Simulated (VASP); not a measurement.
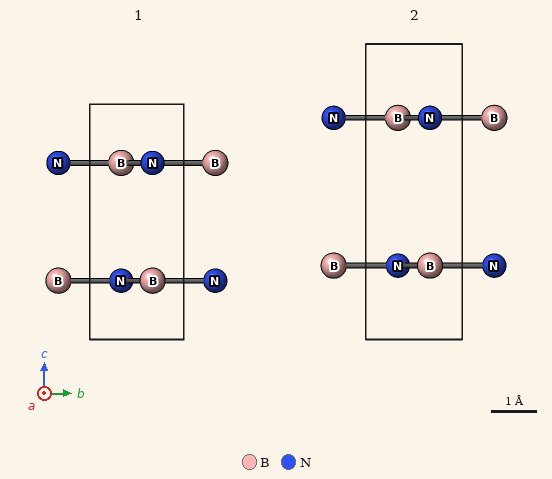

Two geometries of a crystal of BN (set up in P6_3/mmc), drawn at one scale. One is the start of a relaxation, the other its converged end. A ball-and-stick model of the cell of the calculation, seen along the a axis.

These are results of Kohn-Sham DFT of a periodic cell, PBE with D3(BJ), VASP PAW PBE potentials, recommended in VASP, not measurements. Set-up: plane-wave cutoff 250 eV; k-point mesh 15 × 15 × 6; occupations gaussian; smearing width 0.02 eV; no spin polarisation.

Which of the two is the end point?

Answer. Structure 1 is the relaxed one. The run lets cell and atoms move. The energy falls by 1.623 eV per cell of the calculation in 8 geometry steps. All forces vanish by symmetry, so only the cell relaxes. Pressure: −48.40 GPa at the start and −0.01 GPa at the end. The atoms keep their places relative to the cell (all moves are under 0.005 Å). The volume changes by −24.0 %, with a = b 2.498 → 2.440 Å (−2.3 %), c 6.636 → 5.286 Å (−20.3 %). Among the contacts that change: B–N 1.442 → 1.409 Å. The space group stays P6_3/mmc (No. 194). At step 1 the optimiser overshot: the energy rose above the start, and the next steps came back. The volume changes by over a tenth within one run on a fixed set of plane waves, so the end point should be relaxed again from the new cell. It ran on 1 thread of Intel(R) Xeon(R) Platinum 8488C (Sapphire Rapids), with other jobs on the host.

The PBE+D3(BJ) cell relaxation behind this (4 atoms in its input) took 60 s (wall time) on one MPI rank of Intel Xeon Platinum 8488C (Sapphire Rapids). The command was `mpirun -np 1 vasp_std > vasp.out`. The machine was shared with other jobs.

Checking the settings:

There is a fault in the input of the VASP run above. ENCUT = 250 eV lies below the default cutoff (ENMAX) of the N potential. An incomplete basis shows most in the stress, where it acts as a false pressure (Pulay stress), and so also in a relaxed cell. The usual choice for stresses is about 1.3 times the largest ENMAX.

The run was repeated with this line in the INCAR, all else as before:

```
ENCUT = 520
```

|  | first run | second run |
| --- | --- | --- |
| relaxed volume per atom (Å³) | 6.81 | 8.96 |
| relaxed length of the first cell vector (Å) | 2.440 | 2.507 |
| relaxed length of the third cell vector (Å) | 5.286 | 6.585 |
| gap on the k mesh (eV) | 4.13 | 4.27 |

With the change the relaxed volume per atom grows by 2.15 Å³ (32 %) and the gap rises by 0.14 eV. As far as this setting goes, the second run's values are the better ones. The other settings and the input cell are as before, and weren't tested. The table's cell vectors are those of the input file, which needn't be the axes named or drawn above.

Both runs used VASP 6.6.1, the later one in a build with local bug fixes that don't change this comparison. The second took 91 s on one core of an Intel Xeon 6975P-C, on a shared host.
